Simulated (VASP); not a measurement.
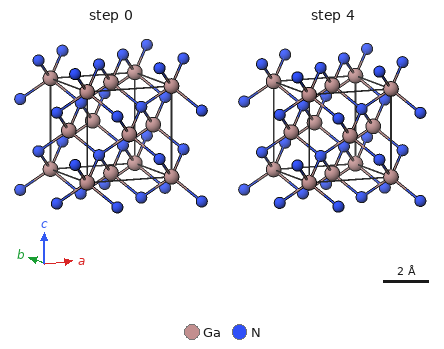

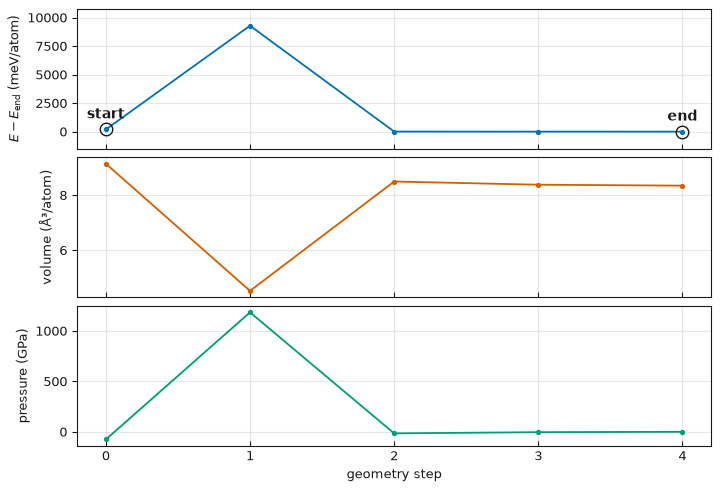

First and last geometry of a relaxation of solid GaN (set up in F-43m), with the history of the run. Style: ball-and-stick. Shown: the conventional cell (4 times the calculation's cell), slightly off an axis. Lengths and directions refer to the drawn axes.

The run lets cell and atoms move.

The calculation used Kohn-Sham DFT of a periodic cell, PBE, VASP PAW PBE potentials, recommended in VASP 6.6.1.

The input:
```
PREC = Accurate ; ENCUT = 200
EDIFF = 1E-7 ; ISMEAR = 0
SIGMA = 0.02 ; LREAL = False
LASPH = True ; NELM = 100
ALGO = Normal ; ISIF = 3
LWAVE = False ; LCHARG = False
GGA = PE ; IBRION = 2
NSW = 80 ; EDIFFG = -0.002
```

Launched with:
```bash
cat potpaw_PBE.64/Ga_d/POTCAR potpaw_PBE.64/N/POTCAR > POTCAR
mpirun -np 1 vasp_std > vasp.out
```

### Did the run converge, and what did it change?

It converged. No atom moves by more than 0.005 Å relative to the cell. The volume changes by −8.7 %, with a = b = c 4.182 → 4.057 Å (−3.0 %). Among the contacts that change: Ga–N 1.811 → 1.757 Å. The space group stays F-43m (No. 216). The energy falls by 195 meV per atom in 4 geometry steps. All forces vanish by symmetry, so only the cell relaxes. The pressure goes from −75.96 to 0.00 GPa. At step 1 the optimiser overshot: the energy rose above the start, and the next steps came back.

```
step  E − E(0), meV/atom  pressure, GPa  volume, Å³/atom
   0                0.00         -75.96            9.142
   1             9094.06        1184.14            4.523
   2             -188.07         -15.55            8.495
   3             -195.02          -3.62            8.379
   4             -195.41           0.00            8.345
```

Cost: the PBE cell relaxation behind this (2 atoms in its input) took 9.6 s of wall time on one MPI rank of Intel Xeon 6975P-C (Granite Rapids). The host was shared with other jobs.

Follow-up:

A setting needs another look in the VASP run above. ENCUT = 200 eV lies below the default cutoff (ENMAX) of the N potential. An incomplete basis shows most in the stress, where it acts as a false pressure (Pulay stress), and so also in a relaxed cell. The usual choice for stresses is about 1.3 times the largest ENMAX.

The run was repeated with this line in the INCAR, and nothing else changed:

```
ENCUT = 520
```

|  | first run | second run |
| --- | --- | --- |
| relaxed volume per atom (Å³) | 8.35 | 11.69 |
| relaxed length of the first cell vector (Å) | 2.869 | 3.210 |
| gap on the k mesh (eV) | 3.00 | 1.59 |

With the change the relaxed volume per atom grows by 3.34 Å³ (40 %) and the gap falls by 1.41 eV. As far as this setting goes, the second run's values are the better ones. But the second run ends far from its input cell, whose plane waves it kept, so it should be relaxed again from there. The other settings and the input cell are as before, and weren't tested. The table's cell vectors are those of the input file, which needn't be the axes named or drawn above.

Both runs used VASP 6.6.1, the later one in a build with local bug fixes that don't change this comparison. The second took 73 s on one core of an Intel Xeon 6975P-C, on a shared host.
